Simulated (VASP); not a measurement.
Geometry relaxation, with input and output: AlN (part 1 of 3)

System: AlN (P6₃mc, 4 atoms in the cell).
Method: Kohn-Sham DFT of a periodic cell, PBE, VASP PAW PBE potentials, recommended, no spin polarisation (VASP 6.6.1).

The structure derives from an entry of the Crystallography Open Database.

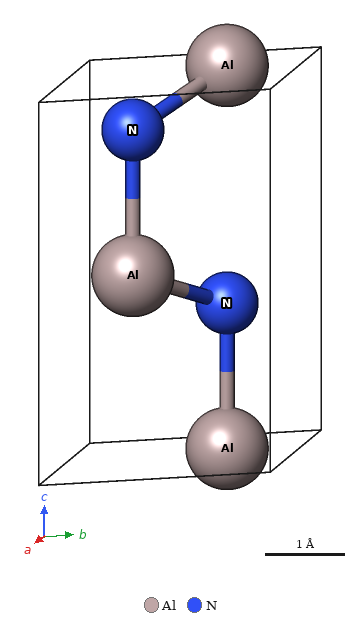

*The structure as given in the input (ball-and-stick view of the cell of the calculation, seen slightly off an axis).*

INCAR
```
SYSTEM = AlN
  PREC = Accurate
  ENCUT = 250
  EDIFF = 1E-7
  ISMEAR = 0
  SIGMA = 0.02
  LREAL = .False.
  LASPH = .True.
  NELM = 60
  ALGO = Normal
  ISIF = 3
  LWAVE = .False.
  LCHARG = .False.
  GGA = PE
  IBRION = 2
  NSW = 80
  EDIFFG = -0.002
  KPAR = 4
```

KPOINTS
```
Automatic mesh
0
Gamma
  12 12 6
  0 0 0
```

POSCAR
```
AlN
1.0
    3.1130000000      0.0000000000      0.0000000000
   -1.5565000000      2.6959370800      0.0000000000
    0.0000000000      0.0000000000      4.9810000000
Al N
2 2
Direct
    0.3333333300      0.6666666700      0.0000000000
    0.6666666700      0.3333333300      0.5000000000
    0.3333333300      0.6666666700      0.3800000000
    0.6666666700      0.3333333300      0.8800000000
```

Run on 4 threads of AMD EPYC (Zen 3), 64 GiB of memory available, shared host.

Command:
```bash
cat potpaw_PBE.64/Al/POTCAR potpaw_PBE.64/N/POTCAR > POTCAR
mpirun -np 4 vasp_std > vasp.out
```

OSZICAR
```
N       E                     dE             d eps       ncg     rms          rms(c)
DAV:   1     0.186658115861E+02    0.18666E+02   -0.50066E+03  1900   0.656E+02
DAV:   2    -0.314435841723E+02   -0.50109E+02   -0.47055E+02  2504   0.158E+02
DAV:   3    -0.332500799382E+02   -0.18065E+01   -0.18016E+01  2388   0.315E+01
DAV:   4    -0.332600685208E+02   -0.99886E-02   -0.99877E-02  2040   0.266E+00
DAV:   5    -0.332601812065E+02   -0.11269E-03   -0.11268E-03  2364   0.273E-01    0.114E+01
DAV:   6    -0.298515572439E+02    0.34086E+01   -0.10510E+01  2136   0.233E+01    0.575E+00
DAV:   7    -0.297801338808E+02    0.71423E-01   -0.42249E-01  2160   0.457E+00    0.357E+00
DAV:   8    -0.297579434548E+02    0.22190E-01   -0.47465E-02  1932   0.221E+00    0.455E-01
DAV:   9    -0.297555426509E+02    0.24008E-02   -0.10135E-02  2248   0.733E-01    0.195E-01
DAV:  10    -0.297560712966E+02   -0.52865E-03   -0.10964E-03  1992   0.263E-01    0.788E-02
DAV:  11    -0.297560571257E+02    0.14171E-04   -0.35652E-05  2264   0.456E-02    0.259E-02
DAV:  12    -0.297560593391E+02   -0.22134E-05   -0.54338E-06  1936   0.211E-02    0.548E-03
DAV:  13    -0.297560594372E+02   -0.98107E-07   -0.80262E-07  2264   0.632E-03
   1 F= -.29756059E+02 E0= -.29756059E+02  d E =-.297561E+02
       N       E                     dE             d eps       ncg     rms          rms(c)
DAV:   1    -0.315801621968E+02   -0.18241E+01   -0.10938E+02  1936   0.109E+02    0.142E+01
DAV:   2    -0.277030645131E+02    0.38771E+01   -0.99220E+00  2036   0.263E+01    0.425E+00
DAV:   3    -0.274792056135E+02    0.22386E+00   -0.11086E+00  2120   0.887E+00    0.173E+00
DAV:   4    -0.274630247375E+02    0.16181E-01   -0.24396E-02  2048   0.138E+00    0.126E+00
DAV:   5    -0.274526925923E+02    0.10332E-01   -0.45053E-03  1920   0.632E-01    0.354E-01
DAV:   6    -0.274522843471E+02    0.40825E-03   -0.18194E-03  2148   0.348E-01    0.101E-01
DAV:   7    -0.274522894388E+02   -0.50917E-05   -0.36649E-05  1984   0.538E-02    0.373E-02
DAV:   8    -0.274522840416E+02    0.53972E-05   -0.15043E-05  2084   0.321E-02    0.147E-02
DAV:   9    -0.274522836003E+02    0.44133E-06   -0.85203E-07  2072   0.820E-03    0.244E-03
DAV:  10    -0.274522835670E+02    0.33266E-07   -0.50273E-08   996   0.189E-03
   2 F= -.27452284E+02 E0= -.27452284E+02  d E =0.230378E+01
       N       E                     dE             d eps       ncg     rms          rms(c)
DAV:   1    -0.324085033140E+02   -0.49562E+01   -0.46059E+01  1984   0.622E+01    0.936E+00
DAV:   2    -0.304127221348E+02    0.19958E+01   -0.64753E+00  1980   0.203E+01    0.216E+00
DAV:   3    -0.303610345514E+02    0.51688E-01   -0.36205E-01  2176   0.457E+00    0.972E-01
DAV:   4    -0.303502410409E+02    0.10794E-01   -0.91270E-03  2064   0.796E-01    0.564E-01
DAV:   5    -0.303454585108E+02    0.47825E-02   -0.19906E-03  2004   0.395E-01    0.168E-01
DAV:   6    -0.303454143407E+02    0.44170E-04   -0.34224E-04  2208   0.138E-01    0.360E-02
DAV:   7    -0.303454030134E+02    0.11327E-04   -0.15788E-05  2116   0.319E-02    0.213E-02
DAV:   8    -0.303454024950E+02    0.51838E-06   -0.18154E-06  2196   0.993E-03    0.846E-03
DAV:   9    -0.303454024611E+02    0.33912E-07   -0.55218E-07  2060   0.553E-03
   3 F= -.30345402E+02 E0= -.30345402E+02  d E =-.589343E+00
       N       E                     dE             d eps       ncg     rms          rms(c)
DAV:   1    -0.303520465999E+02   -0.66441E-02   -0.54133E-02  2040   0.220E+00    0.312E-01
DAV:   2    -0.303498504424E+02    0.21962E-02   -0.66917E-03  2080   0.643E-01    0.744E-02
DAV:   3    -0.303497882070E+02    0.62235E-04   -0.38905E-04  2152   0.154E-01    0.328E-02
DAV:   4    -0.303497764280E+02    0.11779E-04   -0.91668E-06  2080   0.250E-02    0.210E-02
DAV:   5    -0.303497723742E+02    0.40538E-05   -0.26037E-06  1968   0.142E-02    0.630E-03
DAV:   6    -0.303497725513E+02   -0.17716E-06   -0.39426E-07  1972   0.466E-03    0.109E-03
DAV:   7    -0.303497726208E+02   -0.69427E-07   -0.10310E-08   932   0.892E-04
   4 F= -.30349773E+02 E0= -.30349773E+02  d E =-.593713E+00
       N       E                     dE             d eps       ncg     rms          rms(c)
DAV:   1    -0.303500628073E+02   -0.29026E-03   -0.43526E-03  2040   0.623E-01    0.887E-02
DAV:   2    -0.303498883974E+02    0.17441E-03   -0.53894E-04  2072   0.183E-01    0.211E-02
DAV:   3    -0.303498830709E+02    0.53265E-05   -0.31553E-05  2152   0.438E-02    0.932E-03
DAV:   4    -0.303498820583E+02    0.10126E-05   -0.74115E-07  2064   0.713E-03    0.596E-03
DAV:   5    -0.303498820874E+02   -0.29107E-07   -0.20335E-07  1524   0.402E-03
   5 F= -.30349882E+02 E0= -.30349882E+02  d E =-.593823E+00
       N       E                     dE             d eps       ncg     rms          rms(c)
DAV:   1    -0.303524004152E+02   -0.25184E-02   -0.24730E-01  1824   0.452E+00    0.116E-01
DAV:   2    -0.303524774135E+02   -0.76998E-04   -0.29081E-03  2180   0.450E-01    0.634E-02
DAV:   3    -0.303523576976E+02    0.11972E-03   -0.12560E-04  2160   0.108E-01    0.211E-02
DAV:   4    -0.303523502478E+02    0.74498E-05   -0.44205E-05  2228   0.560E-02    0.858E-03
DAV:   5    -0.303523500724E+02    0.17538E-06   -0.32053E-06  2020   0.180E-02    0.194E-03
DAV:   6    -0.303523500079E+02    0.64537E-07   -0.32307E-07  1780   0.505E-03
   6 F= -.30352350E+02 E0= -.30352350E+02  d E =-.246792E-02
       N       E                     dE             d eps       ncg     rms          rms(c)
DAV:   1    -0.303527201259E+02   -0.37005E-03   -0.78616E-02  1824   0.255E+00    0.655E-02
DAV:   2    -0.303527434768E+02   -0.23351E-04   -0.91872E-04  2176   0.253E-01    0.359E-02
DAV:   3    -0.303527052125E+02    0.38264E-04   -0.40432E-05  2164   0.609E-02    0.117E-02
DAV:   4    -0.303527029437E+02    0.22688E-05   -0.13633E-05  2228   0.311E-02    0.486E-03
DAV:   5    -0.303527029249E+02    0.18773E-07   -0.10257E-06  1984   0.103E-02    0.101E-03
DAV:   6    -0.303527028817E+02    0.43230E-07   -0.10439E-07   948   0.302E-03
   7 F= -.30352703E+02 E0= -.30352703E+02  d E =-.282079E-02
       N       E                     dE             d eps       ncg     rms          rms(c)
DAV:   1    -0.303548652968E+02   -0.21624E-02   -0.12075E-01  1832   0.316E+00    0.238E-01
DAV:   2    -0.303536526124E+02    0.12127E-02   -0.18214E-03  2260   0.396E-01    0.135E-01
DAV:   3    -0.303530320609E+02    0.62055E-03   -0.92342E-04  2212   0.279E-01    0.133E-02
DAV:   4    -0.303530355312E+02   -0.34703E-05   -0.84297E-05  1996   0.808E-02    0.769E-03
DAV:   5    -0.303530342769E+02    0.12542E-05   -0.21296E-06  2296   0.136E-02    0.342E-03
DAV:   6    -0.303530343181E+02   -0.41162E-07   -0.43870E-07  1740   0.567E-03
   8 F= -.30353034E+02 E0= -.30353034E+02  d E =-.331436E-03
       N       E                     dE             d eps       ncg     rms          rms(c)
DAV:   1    -0.303537367200E+02   -0.70244E-03   -0.21610E-02  1832   0.134E+00    0.101E-01
DAV:   2    -0.303535187924E+02    0.21793E-03   -0.32673E-04  2264   0.167E-01    0.571E-02
DAV:   3    -0.303534104719E+02    0.10832E-03   -0.16408E-04  2204   0.117E-01    0.544E-03
DAV:   4    -0.303534109375E+02   -0.46557E-06   -0.14910E-05  1992   0.339E-02    0.329E-03
DAV:   5    -0.303534110290E+02   -0.91522E-07   -0.39168E-07  2216   0.595E-03
   9 F= -.30353411E+02 E0= -.30353411E+02  d E =-.708147E-03
       N       E                     dE             d eps       ncg     rms          rms(c)
DAV:   1    -0.303534241172E+02   -0.13180E-04   -0.33536E-04  1972   0.172E-01    0.228E-02
DAV:   2    -0.303534133655E+02    0.10752E-04   -0.33116E-05  2080   0.462E-02    0.618E-03
DAV:   3    -0.303534126857E+02    0.67981E-06   -0.24600E-06  2128   0.123E-02    0.259E-03
DAV:   4    -0.303534125118E+02    0.17393E-06   -0.10662E-07  1076   0.285E-03    0.136E-03
DAV:   5    -0.303534125346E+02   -0.22766E-07   -0.26056E-08   916   0.159E-03
  10 F= -.30353413E+02 E0= -.30353413E+02  d E =-.150557E-05
       N       E                     dE             d eps       ncg     rms          rms(c)
DAV:   1    -0.303534188477E+02   -0.63359E-05   -0.65914E-05  1972   0.764E-02    0.102E-02
DAV:   2    -0.303534160438E+02    0.28039E-05   -0.66202E-06  2076   0.206E-02    0.283E-03
DAV:   3    -0.303534159967E+02    0.47129E-07   -0.48852E-07  2048   0.547E-03
  11 F= -.30353416E+02 E0= -.30353416E+02  d E =-.496769E-05
```

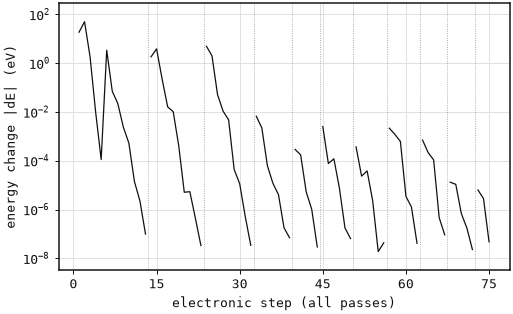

*Convergence of the self-consistent field: energy change |dE| against the electronic step. Each stretch between dotted lines is the SCF of one geometry step of a relaxation.*

The 11 ionic steps take 3 to 13 electronic steps each. The density is held fixed in the first few steps, and dE rises again when its update begins.

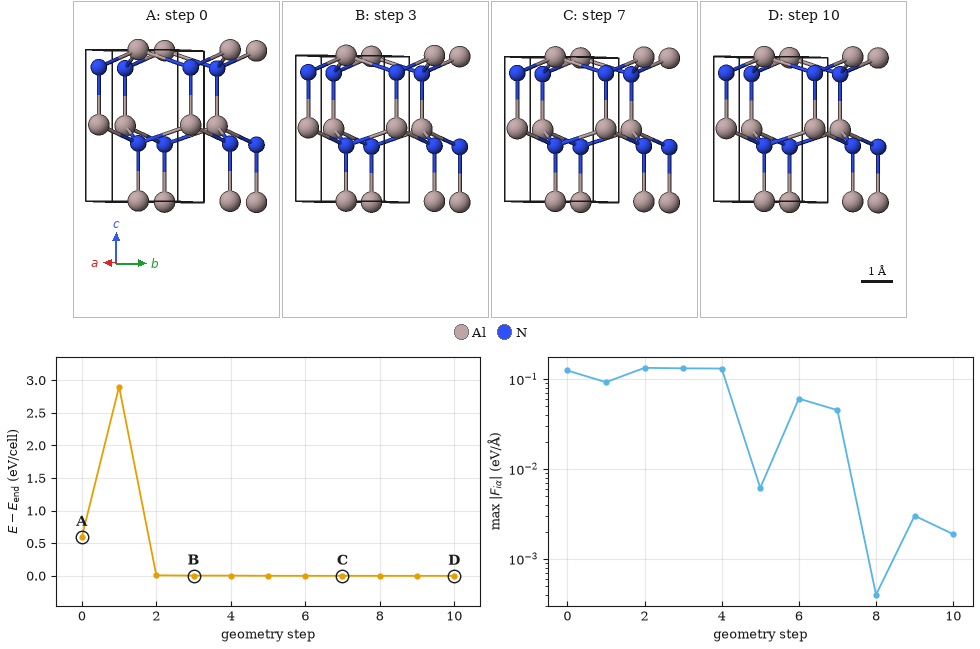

*Frames of the relaxation (ball-and-stick view of the cell of the calculation, repeated 2 × 2 × 1, seen at an oblique angle) above the curves, on which the letters mark them (steps are counted from 0).*

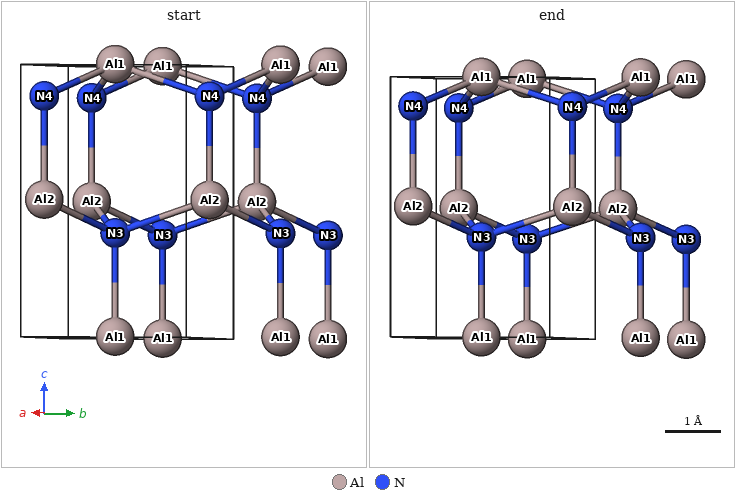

*Before (left) and after (right) the relaxation, at one scale (ball-and-stick view of the cell of the calculation, repeated 2 × 2 × 1, seen at an oblique angle).*

The largest moves relative to the cell, 0.011 Å, are those of Al1, Al2, N3 and N4. Largest moves by element: N 0.011 Å, Al 0.011 Å. The drawn cell changes as follows: a = b 3.113 → 2.997 Å (−3.7 %), c 4.981 → 4.759 Å (−4.5 %); the volume changes by −11.4 %. Among the contacts that change: Al1–N4 1.894 → 1.816 Å, Al1–N3 1.893 → 1.830 Å. The space group stays P6_3mc (No. 186). The energy falls by 0.597 eV per cell of the calculation in 10 geometry steps. Largest force component: 0.13 eV/Å at the start, 0.0019 eV/Å at the end. (Atoms are counted from 1 in the order of the input.)

Parts of OUTCAR
```
SYSTEM = AlN
   PREC = Accurate
   ENCUT = 250
   EDIFF = 1E-7
   ISMEAR = 0
   LREAL = .False.
   LASPH = .True.
   NELM = 60
   ISIF = 3
   GGA = PE
   IBRION = 2
   NSW = 80
   EDIFFG = -0.002

 ion  position               nearest neighbor table
   1  0.333  0.667  0.000-   3 1.89   4 1.89   4 1.89   4 1.89   2 3.07   2 3.07   2 3.07   2 3.07
                             2 3.07   2 3.07
   2  0.667  0.333  0.500-   4 1.89   3 1.89   3 1.89   3 1.89   1 3.07   1 3.07   1 3.07   1 3.07
                             1 3.07   1 3.07
   3  0.333  0.667  0.380-   1 1.89   2 1.89   2 1.89   2 1.89
   4  0.667  0.333  0.880-   2 1.89   1 1.89   1 1.89   1 1.89

  LATTYP: Found a hexagonal cell.
 ALAT       =     3.1130000000
 C/A-ratio  =     1.6000642467

  Lattice vectors:

 A1 = (   3.1130000000,   0.0000000000,   0.0000000000)
 A2 = (  -1.5565000000,   2.6959370800,   0.0000000000)
 A3 = (   0.0000000000,   0.0000000000,   4.9810000000)

Analysis of symmetry for initial positions (statically):
=====================================================================
 Subroutine PRICEL returns:
 Original cell was already a primitive cell.

 Routine SETGRP: Setting up the symmetry group for a
 hexagonal supercell.

 Subroutine GETGRP returns: Found 12 space group operations
 (whereof  6 operations were pure point group operations)
 out of a pool of 24 trial point group operations.

The static configuration has the point symmetry C_3v.
 The point group associated with its full space group is C_6v.

Analysis of symmetry for dynamics (positions and initial velocities):
=====================================================================
 Subroutine PRICEL returns:
 Original cell was already a primitive cell.

 Routine SETGRP: Setting up the symmetry group for a
 hexagonal supercell.

 Subroutine GETGRP returns: Found 12 space group operations
 (whereof  6 operations were pure point group operations)
 out of a pool of 24 trial point group operations.

The dynamic configuration has the point symmetry C_3v.
 The point group associated with its full space group is C_6v.

 Subroutine INISYM returns: Found 12 space group operations
 (whereof  6 operations are pure point group operations),
 and found     1 'primitive' translations

----------------------------------------------------------------------------------------

                                     Primitive cell

  volume of cell :      41.8028

  direct lattice vectors                    reciprocal lattice vectors
     3.113000000  0.000000000  0.000000000     0.321233537  0.185464269  0.000000000
    -1.556500000  2.695937080  0.000000000     0.000000000  0.370928538  0.000000000
     0.000000000  0.000000000  4.981000000     0.000000000  0.000000000  0.200762899

  length of vectors
     3.113000000  3.112999998  4.981000000     0.370928538  0.370928538  0.200762899

  position of ions in fractional coordinates (direct lattice)
     0.333333330  0.666666670  0.000000000
     0.666666670  0.333333330  0.500000000
     0.333333330  0.666666670  0.380000000
     0.666666670  0.333333330  0.880000000

  ion indices of the primitive-cell ions
   primitive index   ion index
                 1           1
                 2           2
                 3           3
                 4           4

----------------------------------------------------------------------------------------

 KPOINTS: Automatic mesh

Automatic generation of k-mesh.
 Grid dimensions read from file:
 generate k-points for:   12   12    6

 Generating k-lattice:

  Cartesian coordinates                     Fractional coordinates (reciprocal lattice)
     0.026769461  0.015455356  0.000000000     0.083333333 -0.000000000  0.000000000
     0.000000000  0.030910712  0.000000000     0.000000000  0.083333333  0.000000000
     0.000000000  0.000000000  0.033460483     0.000000000  0.000000000  0.166666667
```

(Continued in part 2 of 3.)

Run time: the PBE cell relaxation behind this (4 atoms in its input) took 36 s on 4 MPI ranks of AMD EPYC 7R43 (Zen 3). The machine was shared with other jobs.

A closer look at the VASP input:

A setting needs another look in the VASP run above. ENCUT = 250 eV lies below the default cutoff (ENMAX) of the N potential. An incomplete basis shows most in the stress, where it acts as a false pressure (Pulay stress), and so also in a relaxed cell. The usual choice for stresses is about 1.3 times the largest ENMAX.

So the calculation was run again with this line in the INCAR, and nothing else changed:

```
ENCUT = 520
```

|  | first run | second run |
| --- | --- | --- |
| relaxed volume per atom (Å³) | 9.26 | 10.63 |
| relaxed length of the first cell vector (Å) | 2.997 | 3.129 |
| relaxed length of the third cell vector (Å) | 4.759 | 5.016 |
| gap on the k mesh (eV) | 5.07 | 4.06 |

With the change the relaxed volume per atom grows by 1.37 Å³ (15 %) and the gap falls by 1.01 eV. As far as this setting goes, the second run's values are the better ones. The other settings and the input cell are as before, and weren't tested. The table's cell vectors are those of the input file, which needn't be the axes named or drawn above.

Both runs used VASP 6.6.1, the later one in a build with local bug fixes that don't change this comparison. The second took 84 s on one core of an Intel Xeon Platinum 8375C, on a shared host.
